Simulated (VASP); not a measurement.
# SiC (F-43m) in VASP: dielectric tensor with r2SCAN

Aim: the dielectric tensor of SiC with r2SCAN.

All numbers are computed with VASP 6.6.1; they aren't measurements. Logs are shortened: lines on timing, memory, paths and dates and some standing lists are left out, and cuts for length are marked.

**Measured values to compare with.**

From “Insight into the structural, elastic and electronic properties of a new orthorhombic 6O-SiC polytype”, 2020, pmc:7200658, for a bulk crystal of SiC: band gap 2.4 eV (indirect).

“Infrared properties of SiC particles”, 1999, arxiv:astro-ph/9903031 quotes, for a bulk crystal of SiC: high-frequency dielectric constant 6.49.

How close the calculation comes is told below.

## 1. The structure

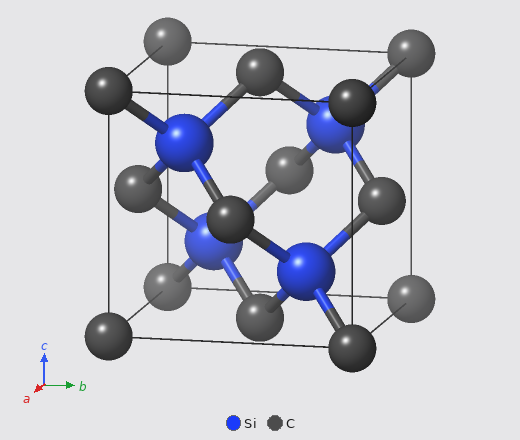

The structure, seen slightly off an axis (silicon blue, carbon dark grey).

The cell is a database's computed one.

## 2. Dielectric tensor, r2SCAN

The input, INCAR:

```
SYSTEM = SiC
PREC     = Accurate       ! precision mode
ENCUT    = 520            ! plane-wave cutoff, eV
EDIFF    = 1E-8           ! SCF threshold, eV
ISMEAR   = 0              ! smearing method
SIGMA    = 0.02           ! smearing width, eV
LREAL    = .FALSE.        ! projectors in reciprocal space
LASPH    = .TRUE.         ! aspherical terms in the spheres
NELM     = 80             ! most SCF steps
ALGO     = Normal         ! electronic algorithm
ISIF     = 2              ! what is computed and relaxed
LWAVE    = .FALSE.        ! write WAVECAR
LCHARG   = .FALSE.        ! write CHGCAR
METAGGA  = R2SCAN         ! meta-GGA
LMIXTAU  = .TRUE.       
LCALCEPS = .TRUE.
```

The input, KPOINTS:

```
regular mesh
0
G
  10 10 10
  0 0 0
```

The input, POSCAR:

```
SiC
1.0
    0.0000000000      2.1791100000      2.1791100000
    2.1791100000      0.0000000000      2.1791100000
    2.1791100000      2.1791100000      0.0000000000
Si C
1 1
Direct
    0.7500000000      0.7500000000      0.7500000000
    0.0000000000      0.0000000000      0.0000000000
```

Potentials or basis: VASP PAW PBE potentials, release 64 (Si, C).

The run is started by

```console
$ cat potpaw_PBE.64/Si/POTCAR potpaw_PBE.64/C/POTCAR > POTCAR
$ mpirun -np 1 vasp_std > vasp.out
```

OUTCAR:

```text
SYSTEM = SiC
   PREC = Accurate
   ENCUT = 520
   EDIFF = 1E-8
   ISMEAR = 0
   LREAL = .FALSE.
   LASPH = .TRUE.
   NELM = 80
   ISIF = 2
   METAGGA = R2SCAN

 ion  position               nearest neighbor table
   1  0.750  0.750  0.750-   2 1.89   2 1.89   2 1.89   2 1.89
   2  0.000  0.000  0.000-   1 1.89   1 1.89   1 1.89   1 1.89

  LATTYP: Found a face centered cubic cell.
 ALAT       =     4.3582200000

  Lattice vectors:

 A1 = (   0.0000000000,   2.1791100000,   2.1791100000)
 A2 = (   2.1791100000,   0.0000000000,   2.1791100000)
 A3 = (   2.1791100000,   2.1791100000,   0.0000000000)

Analysis of symmetry for initial positions (statically):
=====================================================================
 Subroutine PRICEL returns:
 Original cell was already a primitive cell.

 Routine SETGRP: Setting up the symmetry group for a
 face centered cubic supercell.

 Subroutine GETGRP returns: Found 24 space group operations
 (whereof 24 operations were pure point group operations)
 out of a pool of 48 trial point group operations.

The static configuration has the point symmetry T_d .

Analysis of symmetry for dynamics (positions and initial velocities):
=====================================================================
 Subroutine PRICEL returns:
 Original cell was already a primitive cell.

 Routine SETGRP: Setting up the symmetry group for a
 face centered cubic supercell.

 Subroutine GETGRP returns: Found 24 space group operations
 (whereof 24 operations were pure point group operations)
 out of a pool of 48 trial point group operations.

The dynamic configuration has the point symmetry T_d .

 Subroutine INISYM returns: Found 24 space group operations
 (whereof 24 operations are pure point group operations),
 and found     1 'primitive' translations

----------------------------------------------------------------------------------------

                                     Primitive cell

  volume of cell :      20.6951

  direct lattice vectors                    reciprocal lattice vectors
     0.000000000  2.179110000  2.179110000    -0.229451473  0.229451473  0.229451473
     2.179110000  0.000000000  2.179110000     0.229451473 -0.229451473  0.229451473
     2.179110000  2.179110000  0.000000000     0.229451473  0.229451473 -0.229451473

  length of vectors
     3.081726916  3.081726916  3.081726916     0.397421610  0.397421610  0.397421610

  position of ions in fractional coordinates (direct lattice)
     0.750000000  0.750000000  0.750000000
     0.000000000  0.000000000  0.000000000

  ion indices of the primitive-cell ions
   primitive index   ion index
                 1           1
                 2           2

----------------------------------------------------------------------------------------

 KPOINTS: regular mesh

Automatic generation of k-mesh.
 Grid dimensions read from file:
 generate k-points for:   10   10   10

 Generating k-lattice:

  Cartesian coordinates                     Fractional coordinates (reciprocal lattice)
    -0.022945147  0.022945147  0.022945147     0.100000000  0.000000000  0.000000000
     0.022945147 -0.022945147  0.022945147     0.000000000  0.100000000  0.000000000
     0.022945147  0.022945147 -0.022945147     0.000000000  0.000000000  0.100000000

  Length of vectors
     0.039742161  0.039742161  0.039742161

  Shift w.r.t. Gamma in fractional coordinates (k-lattice)
     0.000000000  0.000000000  0.000000000

 Subroutine IBZKPT returns following result:
 ===========================================

 Found     47 irreducible k-points:

 Following reciprocal coordinates:
            Coordinates               Weight
  0.000000  0.000000  0.000000      1.000000
  0.100000  0.000000  0.000000      8.000000
  0.200000  0.000000  0.000000      8.000000
  0.300000  0.000000  0.000000      8.000000
  0.400000  0.000000  0.000000      8.000000
  0.500000  0.000000  0.000000      4.000000
[... 16 lines left out ...]
  0.300000  0.300000  0.000000      6.000000
  0.400000  0.300000  0.000000     24.000000
 [... further k-points ...]
   k-points           NKPTS =     47   k-points in BZ     NKDIM =     47   number of bands    NBANDS=      8
   number of dos      NEDOS =    301   number of ions     NIONS =      2
   total plane-waves  NPLWV =  13824
   dimension x,y,z NGX =    24 NGY =   24 NGZ =   24
   dimension x,y,z NGXF=    48 NGYF=   48 NGZF=   48
   ions per type =               1   1
   NGX,Y,Z   is equivalent  to a cutoff of  12.95, 12.95, 12.95 a.u.
   NGXF,Y,Z  is equivalent  to a cutoff of  25.89, 25.89, 25.89 a.u.
 SYSTEM =  SiC
   PREC   = accura    normal or accurate (medium, high low for compatibility)
   ISTART =      0    job   : 0-new  1-cont  2-samecut
   ICHARG =      2    charge: 1-file 2-atom 10-const
   ISPIN  =      1    spin polarized calculation?
   LNONCOLLINEAR =      F non collinear calculations
   LSORBIT =      F    spin-orbit coupling
   LASPH  =      T    aspherical Exc in radial PAW
   ENCUT  =  520.0 eV  38.22 Ry    6.18 a.u.   5.73  5.73  5.73*2*pi/ulx,y,z
   NELM   =     80;   NELMIN=  2; NELMDL= -5     # of ELM steps
   EDIFF  = 0.1E-07   stopping-criterion for ELM
   LREAL  =      F    real-space projection
   EDIFFG = 0.1E-06   stopping-criterion for IOM
   NSW    =      0    number of steps for IOM
   IBRION =     -1    ionic relax: 0-MD 1-quasi-New 2-CG
   NFREE  =      0    steps in history (QN), initial steepest desc. (CG)
   ISIF   =      2    stress and relaxation
   ISYM   =      2    0-nonsym 1-usesym 2-fastsym
   POTIM  = 0.5000    time-step for ionic-motion
   TEBEG  =    0.0;   TEEND  =   0.0 temperature during run
   PSTRESS=    0.0 pullay stress
   NELECT =       8.0000    total number of electrons
   NUPDOWN=      -1.0000    fix difference up-down
   EMIN   =  10.00;   EMAX   =-10.00  energy-range for DOS
   EFERMI =   0.00;   METHOD = LEGACY
   ISMEAR =     0;   SIGMA  =   0.02  broadening in eV -4-tet -1-fermi 0-gaus
   EFERMI_NEDOS =   21; number of points for ismear=-14 and -15
   IALGO  =     38    algorithm
   IMIX   =      4    mixing-type and parameters
     AMIX     =   0.40;   BMIX     =  1.00
     AMIX_MAG =   1.60;   BMIX_MAG =  1.00
  volume/ion in A,a.u.               =      10.35        69.83
  Fermi-wavevector in a.u.,A,eV,Ry     =   1.192566  2.253623 19.350384  1.422213
  Thomas-Fermi vector in A             =   2.328601
   LORBIT       =      0    0 simple, 1 ext, 2 COOP (PROOUT), +10 PAW based schemes
   METAGGA = R2SCAN    functional components
   LHFCALC =     F    Hartree Fock is set to
   AEXX    =    0.0000 exact exchange contribution
   IVDW    =     0    specifies the selected vdW correction
   LEPSILON=     F    determine dielectric tensor
   LRPA    =     F    only Hartree local field effects (RPA)
   LRPA       =     F
 non-spin polarized calculation
 Gauss-broadening in eV      SIGMA  =   0.02
  energy-cutoff  :      520.00
  volume of cell :       20.70
 maximum number of plane-waves:       568
   NGX = 11   NGY = 11   NGZ = 11

 number of electron       8.0000001 magnetization

 Free energy of the ion-electron system (eV)
  ---------------------------------------------------
  entropy T*S    EENTRO =        -0.00000000
  ext. energy  EPLUGINS =         0.00000000
  ---------------------------------------------------
  free energy    TOTEN  =       -19.32696771 eV

  energy without entropy =      -19.32696771  energy(sigma->0) =      -19.32696771

 E-fermi :   8.0816     XC(G=0): -11.9337

 val. band max:        7.9808046679   @ k =   0.0000   0.0000   0.0000
 cond. band min:   10000.0000000000   @ k =   0.0000   0.0000   0.0000
 fundamental gap:   9992.0191953321
 Fermi energy:         8.0815837169

 k-point     1 :       0.0000    0.0000    0.0000
  band No.  band energies     occupation
      1      -8.1978      2.00000
      2       7.9804      2.00000
      3       7.9806      2.00000
      4       7.9808      2.00000
      5   10000.0000      0.00000
      6   10000.0000      0.00000
      7   10000.0000      0.00000
      8   10000.0000      0.00000

 k-point     2 :       0.1000    0.0000    0.0000
  band No.  band energies     occupation
      1      -7.9954      2.00000
      2       6.9317      2.00000
      3       7.8407      2.00000
      4       7.8409      2.00000
      5   10000.0000      0.00000
      6   10000.0000      0.00000
      7   10000.0000      0.00000
      8   10000.0000      0.00000

 k-point     3 :       0.2000    0.0000    0.0000
  band No.  band energies     occupation
      1      -7.3983      2.00000
      2       4.7228      2.00000
      3       7.5188      2.00000
      4       7.5191      2.00000
      5   10000.0000      0.00000
      6   10000.0000      0.00000
      7   10000.0000      0.00000
      8   10000.0000      0.00000

 k-point     4 :       0.3000    0.0000    0.0000
  band No.  band energies     occupation
      1      -6.4475      2.00000
      2       2.3188      2.00000
      3       7.1860      2.00000
      4       7.1863      2.00000
      5   10000.0000      0.00000
      6   10000.0000      0.00000
      7   10000.0000      0.00000
      8   10000.0000      0.00000

 k-point     5 :       0.4000    0.0000    0.0000
  band No.  band energies     occupation
      1      -5.2876      2.00000
      2       0.2056      2.00000
      3       6.9549      2.00000
      4       6.9552      2.00000
      5   10000.0000      0.00000
      6   10000.0000      0.00000
      7   10000.0000      0.00000
      8   10000.0000      0.00000
[... 177 lines left out ...]
 k-point    22 :      -0.2000    0.2000    0.0000
  band No.  band energies     occupation
      1      -6.1278      2.00000
      2       2.9651      2.00000
      3       4.6575      2.00000
      4       7.2999      2.00000
      5   10000.0000      0.00000
      6   10000.0000      0.00000
      7   10000.0000      0.00000
      8   10000.0000      0.00000

 k-point    23 :       0.3000    0.3000    0.0000
  band No.  band energies     occupation
      1      -5.8515      2.00000
      2       3.4123      2.00000
      3       5.5103      2.00000
      4       5.5106      2.00000
      5   10000.0000      0.00000
      6   10000.0000      0.00000
      7   10000.0000      0.00000
      8   10000.0000      0.00000

 k-point    24 :       0.4000    0.3000    0.0000
  band No.  band energies     occupation
      1      -4.9641      2.00000
      2       2.1450      2.00000
      3       4.7092      2.00000
      4       5.2351      2.00000
      5   10000.0000      0.00000
      6   10000.0000      0.00000
      7   10000.0000      0.00000
      8   10000.0000      0.00000

 [... further k-points ...]

------------------------ aborting loop because EDIFF is reached ----------------------------------------

            Ionic dipole moment: p[ion]=(    -4.35822    -4.35822    -4.35822 ) |e| Angst

 Total electronic dipole moment: p[elc]=(     0.00184     0.00184     0.00815 ) |e| Angst

 MACROSCOPIC STATIC DIELECTRIC TENSOR (including local field effects)
 ------------------------------------------------------
           6.515386     0.000000     0.000000
          -0.000000     6.515386    -0.000000
           0.000000     0.000000     6.515386
 ------------------------------------------------------

 PIEZOELECTRIC TENSOR (including local field effects) (e Angst)
          XX          YY          ZZ          XY          YZ          ZX
  --------------------------------------------------------------------------------
  x     0.00000     0.00000     0.00000     0.00000    -1.25436     0.00000
  y     0.00000    -0.00000     0.00000     0.00000     0.00000    -1.25436
  z    -0.00000    -0.00000     0.00000    -1.25436     0.00000     0.00000

 PIEZOELECTRIC TENSOR (including local field effects) (C/m^2)
          XX          YY          ZZ          XY          YZ          ZX
  --------------------------------------------------------------------------------
  x     0.00000     0.00000     0.00000     0.00000    -0.97110     0.00000
  y     0.00000    -0.00000     0.00000     0.00000     0.00000    -0.97110
  z    -0.00000    -0.00000     0.00000    -0.97110     0.00000     0.00000

 BORN EFFECTIVE CHARGES (including local field effects) (in |e|, cummulative output)
 ---------------------------------------------------------------------------------
 ion    1
    1     2.69496    -0.00000     0.00000
    2    -0.00000     2.69496    -0.00000
    3     0.00000     0.00000     2.69496
 ion    2
    1    -2.69496     0.00000     0.00000
    2     0.00000    -2.69496     0.00000
    3    -0.00000     0.00000    -2.69496

  FORCE on cell =-STRESS in cart. coord.  units (eV):
  Direction    XX          YY          ZZ          XY          YZ          ZX
  --------------------------------------------------------------------------------------
  -------------------------------------------------------------------------------------
  Total       -0.0616387     -0.0616387     -0.0616387      0.0000000      0.0000000      0.0000000
  in kB       -4.7719595     -4.7719595     -4.7719595      0.0000000      0.0000000      0.0000000
  external PRESSURE =      -4.7719595 kB  Pullay stress =       0.0000000 kB

 VOLUME and BASIS-vectors are now :
 -----------------------------------------------------------------------------
  energy-cutoff  :      520.00
  volume of cell :       20.70
      direct lattice vectors                 reciprocal lattice vectors
     0.000000000  2.179110000  2.179110000    -0.229451473  0.229451473  0.229451473
     2.179110000  0.000000000  2.179110000     0.229451473 -0.229451473  0.229451473
     2.179110000  2.179110000  0.000000000     0.229451473  0.229451473 -0.229451473

 POSITION                                       TOTAL-FORCE (eV/Angst)
 -----------------------------------------------------------------------------------
      3.26867      3.26867      3.26867         0.000000      0.000000      0.000000
      0.00000      0.00000      0.00000        -0.000000     -0.000000     -0.000000
 -----------------------------------------------------------------------------------
    total drift:                               -0.000001     -0.000001     -0.000001

  FREE ENERGIE OF THE ION-ELECTRON SYSTEM (eV)
  ---------------------------------------------------
  free  energy   TOTEN  =       -19.3269677102 eV

  energy  without entropy=      -19.3269677102  energy(sigma->0) =      -19.32696771
```

It took 12 min on 1 thread of Intel Xeon 6975P-C (Granite Rapids), shared host; peak memory 0.34 GiB.

Results:

| Item | Value |
| --- | --- |
| Band gap on the k mesh | 1.73 eV, indirect (least direct gap 5.06 eV) |
| Electronic dielectric tensor (diagonal) | 6.52 |
| Born charges (mean of the diagonal) | Si +2.69; C -2.69 e |

Levels at points of the mesh, in eV from the valence-band top:
```
           k point  band 1  band 2  band 3  band 4  band 5  band 6  band 7  band 8
(0.00, 0.00, 0.00)  -16.18    0.00    0.00    0.00    6.83    7.85    7.85    7.85
(0.50, 0.00, 0.00)  -12.55   -8.82   -1.11   -1.11    5.99    7.75    7.75   10.95
(0.50, 0.50, 0.00)  -11.09   -8.05   -3.33   -3.33    1.73    4.82   15.13   15.13
```

Electronic dielectric tensor:
```
6.52 0.00 0.00
0.00 6.52 0.00
0.00 0.00 6.52
```

Born effective charge tensors (e):
atom 1, Si
```
2.69 0.00 0.00
0.00 2.69 0.00
0.00 0.00 2.69
```
atom 2, C
```
-2.69  0.00  0.00
 0.00 -2.69  0.00
 0.00  0.00 -2.69
```

Dipole moments of the cell (e·Å, modulo the quantum; the electronic one includes what the last applied field induces): ionic -4.358, -4.358, -4.358; electronic 0.002, 0.002, 0.008

Caveat: the PAW data sets were made with another functional, which shifts forces and pressure a little.

## 3. Comparison with measurements

Step 2. A measured gap of SiC is 2.4 eV (indirect; quoted in “Insight into the structural, elastic and electronic properties of a new orthorhombic 6O-SiC polytype”, 2020, pmc:7200658); the calculated 1.73 eV misses it by -0.67 eV. The value is that of r2SCAN on a finite k mesh, which can miss the band edges, without temperature or zero-point motion. The cell is a database's relaxed one, not the measured one, which moves gaps too. Against the measured high-frequency dielectric constant of SiC, 6.49 (quoted in “Infrared properties of SiC particles”, 1999, arxiv:astro-ph/9903031), the calculated 6.52 is off by +0.4 %.

Where the log of VASP gives a gap of about 10000 eV, its empty bands hold a placeholder energy. The results here don't use that gap.

Checking the settings:

The output of the VASP run above holds a warning:

```
One or more components of EFIELD_PEAD are too large for comfort. In
all probability, you are too near to the onset of Zener tunneling.
Possible SOLUTIONS:
) Choose a smaller electric field.
) Use a less dense grid of k-points.
```

The finite field is too strong for this gap and k mesh. Near the onset of Zener tunnelling the polarised state is no longer stable, and the response needn't be linear. A weaker field also needs a tight EDIFF, as the signal shrinks with it.

The run was repeated with this line in the INCAR, and nothing else changed:

```
EFIELD_PEAD = 0.002 0.002 0.002
```

The warning no longer appears.

|  | first run | second run |
| --- | --- | --- |
| electronic dielectric constant, mean of the diagonal | 6.52 | 6.67 |
| largest Born charge in size, mean of the diagonal (e) | 2.69 | 2.76 |

With the change the largest Born charge rises by 0.07 e and the dielectric constant rises by 0.15 (2.3 %). The weaker field's signal is nearer the noise of the electronic convergence, so the difference is a guide to the uncertainty rather than a correction.

Both runs used VASP 6.6.1, the later one in a build with local bug fixes that don't change this comparison. The second took 6.4 min on one core of an Intel Xeon 6975P-C, on a shared host.
